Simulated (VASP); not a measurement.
**Run report: Ga₂SnO, geometry relaxation (part 4 of 6)**

The same run, continued: Ga₂SnO (P1, 8 atoms in the cell); Kohn-Sham DFT of a periodic cell, PBE, VASP PAW PBE potentials, recommended, no spin polarisation (VASP 6.6.1); cutoff 520 eV, 6×6×3 k-mesh, Gaussian smearing of 0.15 eV. The structure was built on a prototype by a generator; it need not be a known phase.

Geometry of the input (Å; fractional positions):
```
4.0039  0.0029  0.0527
0.0029  4.0760  -0.0650
0.1412  -0.1740  10.4148
Ga 0.0203  0.4959  0.5823
Ga 0.5133  0.0148  0.4121
Ga 0.5006  0.9959  0.9030
Ga 0.9475  0.4441  0.1084
Sn 0.0108  0.4852  0.8501
Sn 0.4583  0.9864  0.1566
O  0.0230  0.9947  0.4915
O  0.4696  0.4846  0.5026
```

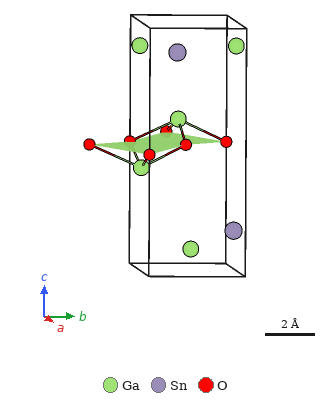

The structure as given in the input (polyhedral view of the cell of the calculation, seen slightly off an axis; polyhedra are completed across the faces of the cell). An atom can appear more than once, as a periodic image.

**Parts of OUTCAR, continued**
```
--------------------------------------- Ionic step       28  -------------------------------------------

 number of electron      91.9999984 magnetization

------------------------ aborting loop because EDIFF is reached ----------------------------------------

  FORCE on cell =-STRESS in cart. coord.  units (eV):
  Direction    XX          YY          ZZ          XY          YZ          ZX
  --------------------------------------------------------------------------------------
  -------------------------------------------------------------------------------------
  Total        0.0739519      0.0939605      0.0067432      0.0117803     -0.0027441     -0.0355487
  in kB        0.7610067      0.9669067      0.0693914      0.1212256     -0.0282385     -0.3658165
  external PRESSURE =       0.5991016 kB  Pullay stress =       0.0000000 kB

 VOLUME and BASIS-vectors are now :
 -----------------------------------------------------------------------------
  energy-cutoff  :      520.00
  volume of cell :      155.69
      direct lattice vectors                 reciprocal lattice vectors
     3.870246887 -0.000152881 -0.000777440     0.258381491 -0.000070744  0.000223092
     0.001063479  3.870023095 -0.004501193     0.000010214  0.258396428  0.000034173
    -0.008975517 -0.001374368 10.394873584     0.000019329  0.000111886  0.096201298

 POSITION                                       TOTAL-FORCE (eV/Angst)
 -----------------------------------------------------------------------------------
      0.00183      1.91493      5.99774        -0.010192      0.001812      0.029706
      1.94340      3.85090      4.40196        -0.005031      0.006127     -0.039717
      1.96903      3.84112      9.26751        -0.002063     -0.004928     -0.003407
      3.70540      1.81010      1.14144         0.012231      0.012575      0.007049
      0.03561      1.90791      8.68737         0.019299      0.005466     -0.012860
      1.76554      3.74480      1.72046         0.013861     -0.002435      0.026367
      0.00160      3.84919      5.20107        -0.016669      0.004566     -0.007882
      1.94023      1.91444      5.20098        -0.011434     -0.023182      0.000744
 -----------------------------------------------------------------------------------
    total drift:                               -0.018814     -0.005837      0.004455

  FREE ENERGIE OF THE ION-ELECTRON SYSTEM (eV)
  ---------------------------------------------------
  free  energy   TOTEN  =       -34.3433779895 eV

  energy  without entropy=      -34.3374198472  energy(sigma->0) =      -34.34039892

--------------------------------------- Ionic step       29  -------------------------------------------

 number of electron      91.9999977 magnetization

------------------------ aborting loop because EDIFF is reached ----------------------------------------

  FORCE on cell =-STRESS in cart. coord.  units (eV):
  Direction    XX          YY          ZZ          XY          YZ          ZX
  --------------------------------------------------------------------------------------
  -------------------------------------------------------------------------------------
  Total       -0.0516596     -0.0248364     -0.0617564     -0.0003182     -0.0233243     -0.0419908
  in kB       -0.5313193     -0.2554428     -0.6351647     -0.0032725     -0.2398903     -0.4318759
  external PRESSURE =      -0.4739756 kB  Pullay stress =       0.0000000 kB

 VOLUME and BASIS-vectors are now :
 -----------------------------------------------------------------------------
  energy-cutoff  :      520.00
  volume of cell :      155.78
      direct lattice vectors                 reciprocal lattice vectors
     3.871386914 -0.000071981 -0.001076693     0.258305429 -0.000076172  0.000243078
     0.001145196  3.871010849 -0.003898883     0.000004801  0.258330449 -0.000006034
    -0.009781927  0.000242984 10.394776400     0.000026757  0.000096887  0.096202188

 POSITION                                       TOTAL-FORCE (eV/Angst)
 -----------------------------------------------------------------------------------
      0.00099      1.91607      5.99785        -0.016299     -0.003367      0.032993
      1.94208      3.85324      4.40357        -0.004379      0.008711     -0.040117
      1.97110      3.84382      9.26689        -0.014570     -0.007090     -0.003293
      3.70814      1.81167      1.14047         0.014362      0.018353      0.005280
      0.03588      1.90950      8.68746         0.025479      0.004467     -0.017483
      1.76758      3.74706      1.72023         0.014243     -0.002931      0.032975
     -0.00023      3.84860      5.20272        -0.020570      0.019745     -0.010563
      1.93769      1.91598      5.20163         0.001734     -0.037888      0.000207
 -----------------------------------------------------------------------------------
    total drift:                               -0.018003      0.005144      0.012077

  FREE ENERGIE OF THE ION-ELECTRON SYSTEM (eV)
  ---------------------------------------------------
  free  energy   TOTEN  =       -34.3434885977 eV

  energy  without entropy=      -34.3374948248  energy(sigma->0) =      -34.34049171

--------------------------------------- Ionic step       30  -------------------------------------------

 number of electron      91.9999975 magnetization

 Free energy of the ion-electron system (eV)
  ---------------------------------------------------
  ext. energy  EPLUGINS =         0.00000000
  ---------------------------------------------------
  free energy    TOTEN  =       -34.34392516 eV

  energy without entropy =      -34.33804973  energy(sigma->0) =      -34.34098745

 E-fermi :   5.7085     XC(G=0): -10.1547

 val. band max:        5.6543900041   @ k =  -0.1667   0.1667  -0.0000
 cond. band min:       6.0668247801   @ k =   0.1667  -0.0000   0.3333
 fundamental gap:      0.4124347760
 Fermi energy:         5.7084549362

 k-point     1 :       0.0000    0.0000    0.0000
  band No.  band energies     occupation
      1     -15.6729      2.00000
      2     -15.6708      2.00000
      3     -15.6693      2.00000
      4     -15.6674      2.00000
      5     -15.6669      2.00000
      6     -15.6647      2.00000
      7     -15.6171      2.00000
      8     -15.6155      2.00000
      9     -15.6084      2.00000
     10     -15.6075      2.00000
     11     -14.6515      2.00000
     12     -13.3476      2.00000
     13      -9.7769      2.00000
     14      -9.7766      2.00000
     15      -9.7600      2.00000
     16      -9.6775      2.00000
     17      -9.6633      2.00000
     18      -9.6581      2.00000
     19      -9.6569      2.00000
     20      -9.6051      2.00000
     21      -9.5501      2.00000
     22      -9.3030      2.00000
     23      -9.2302      2.00000
     24      -9.2276      2.00000
     25      -9.2248      2.00000
     26      -9.2054      2.00000
     27      -9.1944      2.00000
     28      -9.1916      2.00000
     29      -9.1909      2.00000
     30      -9.1799      2.00000
     31      -9.1683      2.00000
     32      -8.8565      2.00000
     33      -5.0930      2.00000
     34      -3.7115      2.00000
     35      -0.9587      2.00000
     36      -0.9495      2.00000
     37      -0.9254      2.00000
     38       0.2514      2.00000
     39       1.9689      2.00000
     40       1.9754      2.00000
     41       2.2984      2.00000
     42       3.7995      2.00000
     43       4.5045      2.00000
     44       4.8636      2.00000
     45       4.9221      2.00000
     46       4.9534      2.00000
     47       6.2712      0.00000
     48       6.3004      0.00000
     49       6.7287      0.00000
     50       6.7317      0.00000
     51       9.5949      0.00000
     52       9.8143      0.00000
     53      10.2553      0.00000
     54      11.2981      0.00000
     55      11.5078      0.00000

 k-point     2 :       0.1667    0.0000    0.0000
  band No.  band energies     occupation
      1     -15.6715      2.00000
      2     -15.6708      2.00000
      3     -15.6691      2.00000
      4     -15.6685      2.00000
      5     -15.6572      2.00000
      6     -15.6547      2.00000
      7     -15.6193      2.00000
      8     -15.6157      2.00000
      9     -15.6123      2.00000
     10     -15.6080      2.00000
     11     -14.5444      2.00000
     12     -13.4034      2.00000
     13      -9.7777      2.00000
     14      -9.7757      2.00000
     15      -9.7375      2.00000
     16      -9.7022      2.00000
     17      -9.6896      2.00000
     18      -9.6425      2.00000
     19      -9.6220      2.00000
     20      -9.5952      2.00000
     21      -9.5529      2.00000
     22      -9.2930      2.00000
     23      -9.2297      2.00000
     24      -9.2285      2.00000
     25      -9.2243      2.00000
     26      -9.2118      2.00000
     27      -9.2025      2.00000
     28      -9.1952      2.00000
     29      -9.1855      2.00000
     30      -9.1766      2.00000
     31      -9.1751      2.00000
     32      -8.9506      2.00000
     33      -4.8161      2.00000
     34      -3.4693      2.00000
     35      -1.3213      2.00000
     36      -0.7803      2.00000
     37      -0.4535      2.00000
     38       0.0699      2.00000
     39       1.5697      2.00000
     40       1.7418      2.00000
     41       1.9811      2.00000
     42       2.1406      2.00000
     43       3.9894      2.00000
     44       4.4770      2.00000
     45       5.2071      2.00000
     46       5.3004      1.99988
     47       6.3281      0.00000
     48       6.6712      0.00000
     49       7.3374      0.00000
     50       8.3648      0.00000
     51       9.1176      0.00000
     52       9.4427      0.00000
     53      11.0424      0.00000
     54      11.3032      0.00000
     55      11.5658      0.00000

 k-point     3 :       0.3333    0.0000    0.0000
  band No.  band energies     occupation
      1     -15.6745      2.00000
      2     -15.6728      2.00000
      3     -15.6690      2.00000
      4     -15.6670      2.00000
      5     -15.6360      2.00000
      6     -15.6329      2.00000
      7     -15.6236      2.00000
      8     -15.6207      2.00000
      9     -15.6144      2.00000
     10     -15.6092      2.00000
     11     -14.2594      2.00000
     12     -13.5863      2.00000
     13      -9.7766      2.00000
     14      -9.7455      2.00000
     15      -9.7402      2.00000
     16      -9.7015      2.00000
     17      -9.6801      2.00000
     18      -9.6469      2.00000
     19      -9.5932      2.00000
     20      -9.5608      2.00000
     21      -9.5538      2.00000
     22      -9.2710      2.00000
     23      -9.2355      2.00000
     24      -9.2346      2.00000
     25      -9.2268      2.00000
     26      -9.2222      2.00000
     27      -9.2114      2.00000
     28      -9.1982      2.00000
     29      -9.1859      2.00000
     30      -9.1793      2.00000
     31      -9.1786      2.00000
     32      -9.1714      2.00000
     33      -3.9934      2.00000
     34      -2.8300      2.00000
     35      -1.3741      2.00000
     36      -0.7368      2.00000
     37      -0.3326      2.00000
     38      -0.2973      2.00000
     39       0.1963      2.00000
     40       0.9268      2.00000
     41       1.1487      2.00000
     42       1.7504      2.00000
     43       2.5330      2.00000
     44       4.2011      2.00000
     45       6.2017      0.00000
     46       6.3163      0.00000
     47       6.7240      0.00000
     48       7.5884      0.00000
     49       8.3908      0.00000
     50       8.5658      0.00000
     51       8.6773      0.00000
     52       9.7293      0.00000
     53       9.9870      0.00000
     54      10.9404      0.00000
     55      11.1581      0.00000

 k-point     4 :       0.5000    0.0000    0.0000
  band No.  band energies     occupation
      1     -15.6760      2.00000
      2     -15.6749      2.00000
      3     -15.6681      2.00000
      4     -15.6663      2.00000
      5     -15.6296      2.00000
      6     -15.6273      2.00000
      7     -15.6207      2.00000
      8     -15.6202      2.00000
      9     -15.6133      2.00000
     10     -15.6101      2.00000
     11     -13.9026      2.00000
     12     -13.8925      2.00000
     13      -9.7660      2.00000
     14      -9.7656      2.00000
     15      -9.6996      2.00000
     16      -9.6975      2.00000
     17      -9.6681      2.00000
     18      -9.6672      2.00000
     19      -9.5749      2.00000
     20      -9.5722      2.00000
     21      -9.4203      2.00000
     22      -9.4146      2.00000
     23      -9.2537      2.00000
     24      -9.2452      2.00000
     25      -9.2386      2.00000
     26      -9.2335      2.00000
     27      -9.2242      2.00000
     28      -9.2197      2.00000
     29      -9.1962      2.00000
     30      -9.1831      2.00000
     31      -9.1760      2.00000
     32      -9.1712      2.00000
     33      -2.7994      2.00000
     34      -2.7680      2.00000
     35      -1.4842      2.00000
     36      -1.4255      2.00000
     37      -0.6598      2.00000
     38      -0.5437      2.00000
     39       0.3882      2.00000
     40       0.4085      2.00000
     41       1.0071      2.00000
     42       1.0147      2.00000
     43       3.2147      2.00000
     44       3.3295      2.00000
     45       6.5554      0.00000
     46       6.6701      0.00000
     47       7.7681      0.00000
     48       7.7853      0.00000
     49       8.7178      0.00000
     50       8.7985      0.00000
     51       9.1202      0.00000
     52       9.3242      0.00000
     53       9.4982      0.00000
     54       9.5728      0.00000
     55      10.7772      0.00000

 k-point     5 :       0.0000    0.1667    0.0000
  band No.  band energies     occupation
      1     -15.6715      2.00000
      2     -15.6707      2.00000
      3     -15.6691      2.00000
      4     -15.6684      2.00000
      5     -15.6573      2.00000
      6     -15.6548      2.00000
      7     -15.6194      2.00000
      8     -15.6156      2.00000
      9     -15.6119      2.00000
     10     -15.6084      2.00000
     11     -14.5443      2.00000
     12     -13.4031      2.00000
     13      -9.7780      2.00000
     14      -9.7757      2.00000
     15      -9.7374      2.00000
     16      -9.7025      2.00000
     17      -9.6898      2.00000
     18      -9.6424      2.00000
     19      -9.6221      2.00000
     20      -9.5950      2.00000
     21      -9.5530      2.00000
     22      -9.2929      2.00000
     23      -9.2306      2.00000
     24      -9.2293      2.00000
     25      -9.2226      2.00000
     26      -9.2118      2.00000
     27      -9.2008      2.00000
     28      -9.1977      2.00000
     29      -9.1827      2.00000
     30      -9.1779      2.00000
     31      -9.1760      2.00000
     32      -8.9510      2.00000
     33      -4.8162      2.00000
     34      -3.4697      2.00000
     35      -1.3250      2.00000
     36      -0.7770      2.00000
     37      -0.4519      2.00000
     38       0.0674      2.00000
     39       1.5713      2.00000
     40       1.7471      2.00000
     41       1.9735      2.00000
     42       2.1432      2.00000
     43       3.9980      2.00000
     44       4.4708      2.00000
     45       5.1622      2.00000
     46       5.3623      1.99890
     47       6.2216      0.00000
     48       6.7669      0.00000
     49       7.3441      0.00000
     50       8.3720      0.00000
     51       9.1155      0.00000
     52       9.4241      0.00000
     53      11.0889      0.00000
     54      11.2317      0.00000
     55      11.5821      0.00000

 [... the levels of 18 k-points are left out ...]

 k-point    24 :       0.5000   -0.0000    0.3333
  band No.  band energies     occupation
      1     -15.6760      2.00000
      2     -15.6749      2.00000
      3     -15.6681      2.00000
      4     -15.6663      2.00000
      5     -15.6296      2.00000
      6     -15.6273      2.00000
      7     -15.6207      2.00000
      8     -15.6202      2.00000
      9     -15.6133      2.00000
     10     -15.6101      2.00000
     11     -13.9026      2.00000
     12     -13.8925      2.00000
     13      -9.7660      2.00000
     14      -9.7656      2.00000
     15      -9.6996      2.00000
     16      -9.6976      2.00000
     17      -9.6681      2.00000
     18      -9.6671      2.00000
     19      -9.5749      2.00000
     20      -9.5722      2.00000
     21      -9.4203      2.00000
     22      -9.4147      2.00000
     23      -9.2537      2.00000
     24      -9.2452      2.00000
     25      -9.2386      2.00000
     26      -9.2335      2.00000
     27      -9.2240      2.00000
     28      -9.2196      2.00000
     29      -9.1962      2.00000
     30      -9.1831      2.00000
     31      -9.1761      2.00000
     32      -9.1712      2.00000
     33      -2.8078      2.00000
     34      -2.7747      2.00000
     35      -1.4950      2.00000
     36      -1.4236      2.00000
     37      -0.5725      2.00000
     38      -0.4441      2.00000
     39       0.3882      2.00000
     40       0.4086      2.00000
     41       0.8221      2.00000
     42       0.8368      2.00000
     43       3.4278      2.00000
     44       3.5086      2.00000
     45       6.3481      0.00000
     46       6.4392      0.00000
     47       7.7616      0.00000
     48       7.7758      0.00000
     49       9.0039      0.00000
     50       9.0574      0.00000
     51       9.1814      0.00000
     52       9.3852      0.00000
     53       9.5379      0.00000
     54       9.6532      0.00000
     55      10.5980      0.00000

 [... further k-points ...]

------------------------ aborting loop because EDIFF is reached ----------------------------------------

  FORCE on cell =-STRESS in cart. coord.  units (eV):
  Direction    XX          YY          ZZ          XY          YZ          ZX
  --------------------------------------------------------------------------------------
  -------------------------------------------------------------------------------------
  Total       -0.0536404     -0.0537191     -0.0000193     -0.0003795     -0.0179733     -0.0160195
  in kB       -0.5519328     -0.5527422     -0.0001985     -0.0039048     -0.1849362     -0.1648322
  external PRESSURE =      -0.3682912 kB  Pullay stress =       0.0000000 kB

 VOLUME and BASIS-vectors are now :
 -----------------------------------------------------------------------------
  energy-cutoff  :      520.00
  volume of cell :      155.71
      direct lattice vectors                 reciprocal lattice vectors
     3.871079051 -0.000007162 -0.002431849     0.258326115 -0.000080486  0.000333675
     0.001211269  3.871259808 -0.003957822     0.000000477  0.258313841 -0.000002018
    -0.013421054  0.000081203 10.390404285     0.000060461  0.000098376  0.096242723

 POSITION                                       TOTAL-FORCE (eV/Angst)
 -----------------------------------------------------------------------------------
     -0.00232      1.91566      5.99693        -0.015186     -0.003424     -0.000007
      1.93874      3.85448      4.39991        -0.005659      0.002836     -0.000093
      1.96890      3.84379      9.26118        -0.008287     -0.002398      0.002232
      3.70977      1.81359      1.13810         0.002887      0.010082      0.004157
      0.03504      1.90949      8.68271         0.022672     -0.004551      0.003613
      1.76908      3.74805      1.71999         0.011256      0.003083     -0.000215
     -0.00444      3.84768      5.20090        -0.014880      0.020694     -0.009341
      1.93337      1.91421      5.19923         0.007197     -0.026322     -0.000345
 -----------------------------------------------------------------------------------
    total drift:                               -0.024269     -0.003080     -0.000982

  FREE ENERGIE OF THE ION-ELECTRON SYSTEM (eV)
  ---------------------------------------------------
  free  energy   TOTEN  =       -34.3439251636 eV

  energy  without entropy=      -34.3380497332  energy(sigma->0) =      -34.34098745

 reached required accuracy - stopping structural energy minimisation
```

(Continued in part 5 of 6.)

The PBE cell relaxation behind this (8 atoms in its input) took 8.2 min on 4 MPI ranks of Intel Xeon 6975P-C (Granite Rapids). The command was `mpirun -np 4 vasp_std > vasp.out`. The host was shared with other jobs, which can slow a run.

A closer look at the VASP input:

There is a warning in the output of the VASP run above:

```
You have a (more or less) 'small supercell' and for smaller cells
it is recommended to use the reciprocal-space projection scheme!
The real-space optimization is not efficient for small cells and it
is also less accurate ...
Therefore, set LREAL=.FALSE. in the INCAR file.
```

LREAL = Auto evaluates the projectors on a real-space grid. That approximation is meant to save time in large cells, and LREAL = .FALSE. avoids its error.

So the calculation was run again with this line in the INCAR, all else as before:

```
LREAL = .FALSE.
```

The warning no longer appears.

|  | first run | second run |
| --- | --- | --- |
| energy per atom, σ → 0 (eV) | -4.2926 | -4.2923 |
| relaxed volume per atom (Å³) | 19.46 | 19.50 |

Here the values hardly move, which could only be known by checking.

Both runs used VASP 6.6.1, the later one in a build with local bug fixes. The second took 45 min on one core of an Intel Xeon Platinum 8375C, on a shared host.
